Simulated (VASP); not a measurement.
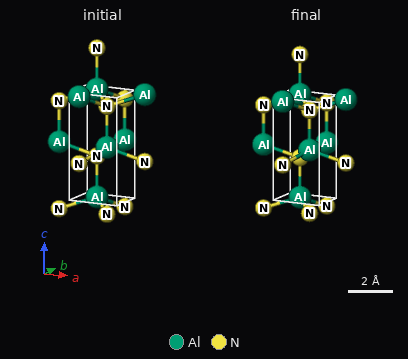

The structure of crystalline AlN (set up in P6_3mc) before (left) and after (right) a relaxation, at one scale.

A ball-and-stick model of the cell of the calculation, seen slightly off an axis.

The run lets cell and atoms move.

These are results of Kohn-Sham DFT of a periodic cell, PBE, VASP PAW PBE potentials, recommended (VASP 6.6.1), not measurements.

Input file:
```
ALGO     = Fast           # electronic algorithm
EDIFF    = 1E-7           # SCF threshold, eV
EDIFFG   = -0.002         # ionic threshold
ENCUT    = 250            # plane-wave cutoff, eV
GGA      = PE             # functional
IBRION   = 2              # ionic algorithm
ISIF     = 3              # what is computed and relaxed
ISMEAR   = 0              # smearing method
LASPH    = True           # aspherical terms in the spheres
LCHARG   = False          # write CHGCAR
LREAL    = False          # projectors in reciprocal space
LWAVE    = False          # write WAVECAR
NELM     = 80             # most SCF steps
NSW      = 80             # ionic steps
PREC     = Accurate       # precision mode
SIGMA    = 0.02           # smearing width, eV
```

Run as
```bash
cat potpaw_PBE.64/Al/POTCAR potpaw_PBE.64/N/POTCAR > POTCAR
mpirun -np 1 vasp_std > vasp.out
```

### What changed between the two?

The largest moves relative to the cell, 0.011 Å, are those of Al and N atoms. By element the largest moves are Al 0.011 Å, N 0.011 Å. The drawn cell changes as follows: a = b 3.113 → 2.997 Å (−3.7 %), c 4.981 → 4.759 Å (−4.5 %); the volume changes by −11.4 %. Among the contacts that change: Al–N 1.894 → 1.816 Å. The space group stays P6_3mc (No. 186). The energy falls by 149 meV per atom in 14 geometry steps. The largest force component goes from 0.13 to under 0.0001 eV/Å. The pressure goes from −36.82 to 0.00 GPa. At step 1 the optimiser overshot: the energy rose above the start, and later steps came back. The volume changes by over a tenth within one run on a fixed set of plane waves, so the end point should be relaxed again from the new cell. It ran on 1 thread of AMD EPYC 7R13 Processor (Zen 3), on a shared host.

Cost: the PBE cell relaxation behind this (4 atoms in its input) took 81 s of wall time on one MPI rank of AMD EPYC 7R13 (Zen 3). The machine was shared with other jobs, which can slow a run.

A second look at the settings:

A setting needs another look in the VASP run above. ENCUT = 250 eV lies below the default cutoff (ENMAX) of the N potential. An incomplete basis shows most in the stress, where it acts as a false pressure (Pulay stress), and so also in a relaxed cell. The usual choice for stresses is about 1.3 times the largest ENMAX.

The run was repeated with this line in the INCAR, all else as before:

```
ENCUT = 520
```

|  | first run | second run |
| --- | --- | --- |
| relaxed volume per atom (Å³) | 9.26 | 10.63 |
| relaxed length of the first cell vector (Å) | 2.997 | 3.129 |
| relaxed length of the third cell vector (Å) | 4.759 | 5.016 |
| gap on the k mesh (eV) | 5.07 | 4.06 |

With the change the relaxed volume per atom grows by 1.37 Å³ (15 %) and the gap falls by 1.01 eV. As far as this setting goes, the second run's values are the better ones. The other settings and the input cell are as before, and weren't tested. The table's cell vectors are those of the input file, which needn't be the axes named or drawn above.

Both runs used VASP 6.6.1, the later one in a build with local bug fixes that don't change this comparison. The second took 80 s on one core of an Intel Xeon 6975P-C, on a shared host.
